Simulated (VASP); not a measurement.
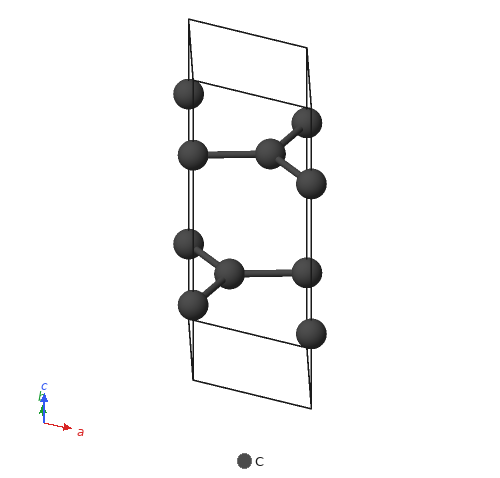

C, space group P6_3/mmc (No. 194), a = 2.457 Å, b = 2.457 Å, c = 6.175 Å, α = 90.00°, β = 90.00°, γ = 120.00°

| site | Wyckoff | x | y | z |
| --- | --- | --- | --- | --- |
| C1 | 2b | 0.0000 | 0.0000 | 0.2500 |
| C2 | 2c | 0.3333 | 0.6667 | 0.2500 |

Source: the end point of a relaxation with VASP Kohn-Sham DFT of a periodic cell, PBE with D3(BJ), VASP PAW PBE potentials, recommended in VASP.

Question: Compute the Voronoi cell of each site (no radii): faces and volume.

Answer:
```tsv
site	faces above 1 % of the sphere	volume (Å³)	solid angle by neighbour (%)
C1	5	7.88	C 100
C2	9	8.26	C 100
```

Weighted by multiplicity the volumes add up to the cell volume, 32.3 Å³.

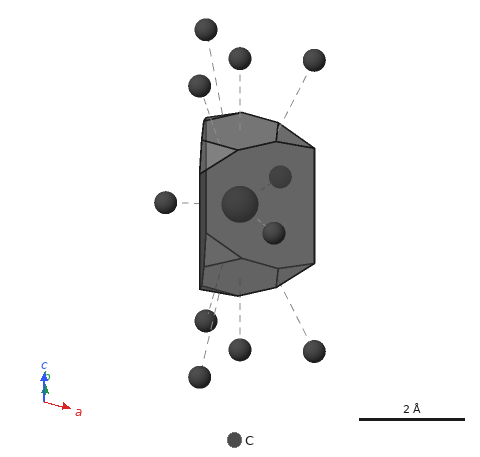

The computed Voronoi cell of C1, with the neighbours that bound it.

The PBE+D3(BJ) cell relaxation behind this (4 atoms in its input) took 47 s of wall time on one MPI rank of Intel Xeon 6975P-C (Granite Rapids). Launch command: `mpirun -np 1 vasp_std > vasp.out`. The host was shared, so the time is rough.

Checking the settings:

A setting needs another look in the VASP run above. ENCUT = 350 eV lies below the default cutoff (ENMAX) of the C potential. An incomplete basis shows most in the stress, where it acts as a false pressure (Pulay stress), and so also in a relaxed cell. The usual choice for stresses is about 1.3 times the largest ENMAX.

The run was repeated with this line in the INCAR, all else as before:

```
ENCUT = 520
```

|  | first run | second run |
| --- | --- | --- |
| relaxed volume per atom (Å³) | 8.07 | 8.84 |
| relaxed length of the first cell vector (Å) | 2.457 | 2.466 |
| relaxed length of the third cell vector (Å) | 6.175 | 6.712 |

With the change the relaxed volume per atom grows by 0.77 Å³ (9.5 %). As far as this setting goes, the second run's values are the better ones. The other settings and the input cell are as before, and weren't tested.

Both runs used VASP 6.6.1, the later one in a build with local bug fixes that don't change this comparison. The second took 91 s on one core of an Intel Xeon Platinum 8375C, on a shared host.
